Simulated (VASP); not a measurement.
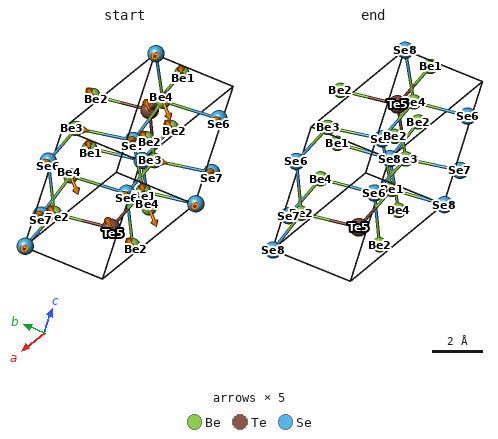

The structure of a crystal of Be4TeSe3 (a generated structure, set up in P1) before (left) and after (right) a relaxation, at one scale. The orange arrows give the displacements (the part carried along by the change of the cell is left out), magnified 5 times.

The picture is a ball-and-stick view of the cell of the calculation, reduced to other axes, seen from a free direction. Lengths and directions refer to the drawn axes.

The run lets cell and atoms move.

Method: Kohn-Sham DFT of a periodic cell, PBE, VASP PAW PBE potentials, recommended in VASP.

Input
```
SYSTEM = Be4TeSe3
PREC = Normal ; ENCUT = 520
EDIFF = 1E-5 ; ISMEAR = 0
SIGMA = 0.05 ; LREAL = Auto
LASPH = .TRUE. ; NELM = 80
ALGO = Fast ; ISIF = 3
LWAVE = .FALSE. ; LCHARG = .FALSE.
GGA = PE ; IBRION = 2
NSW = 110 ; EDIFFG = -0.03
ISYM = 0 ; KPAR = 2
```

Command:
```bash
cat potpaw_PBE.64/Be/POTCAR potpaw_PBE.64/Te/POTCAR potpaw_PBE.64/Se/POTCAR > POTCAR
mpirun -np 2 vasp_std > vasp.out
```

Summarise the run.

Answer. After 15 geometry steps the energy has fallen by 148 meV per atom. The largest force component goes from 2.1 to 0.013 eV/Å. Pressure: 5.74 GPa at the start and 0.02 GPa at the end. The atom that moves furthest relative to the cell is Se6 (0.21 Å along [−1 1 −1]). Largest moves by element: Se 0.21 Å, Be 0.19 Å, Te 0.17 Å. The drawn cell changes as follows: a 5.226 → 5.309 Å (+1.6 %), b 5.320 → 5.306 Å (−0.3 %), c 6.293 → 6.495 Å (+3.2 %), α 114.5° → 114.1°, β 113.3° → 114.1°, γ 90.1° → 90.0°; the volume changes by +4.3 %. Near-neighbour distances that change, for instance: Te5–Se7 3.394 → 3.750 Å, Be1–Se6 2.513 → 2.269 Å, Be4–Te5 2.171 → 2.411 Å, Be3–Se6 2.047 → 2.270 Å. Among the angles between lasting bonds that change: Te5–Be4–Se8 121.9° → 107.3°, Be3–Te5–Be4 123.6° → 110.1°, Be1–Se6–Be2 103.1° → 111.8°. The space group (tolerance 0.01 Å) goes from P1 (No. 1) to I-42m (No. 121).

Cost: the PBE cell relaxation behind this (8 atoms in its input) took 6.7 min (wall time) on 2 MPI ranks of Intel Xeon Platinum 8488C (Sapphire Rapids). The host was shared, so the time is rough.

A second look at the settings:

The output of the VASP run above holds a warning:

```
You have a (more or less) 'small supercell' and for smaller cells
it is recommended to use the reciprocal-space projection scheme!
The real-space optimization is not efficient for small cells and it
is also less accurate ...
Therefore, set LREAL=.FALSE. in the INCAR file.
```

LREAL = Auto evaluates the projectors on a real-space grid. That approximation is meant to save time in large cells, and LREAL = .FALSE. avoids its error.

The run was repeated with this line in the INCAR, all else as before:

```
LREAL = .FALSE.
```

The warning no longer appears.

|  | first run | second run |
| --- | --- | --- |
| relaxed length of the first cell vector (Å) | 6.495 | 6.498 |

Here the values hardly move, which could only be known by checking. The table's cell vectors are those of the input file, which needn't be the axes named or drawn above.

Both runs used VASP 6.6.1, the later one in a build with local bug fixes. The second took 6.9 min on one core of an Intel Xeon 6975P-C, on a shared host.
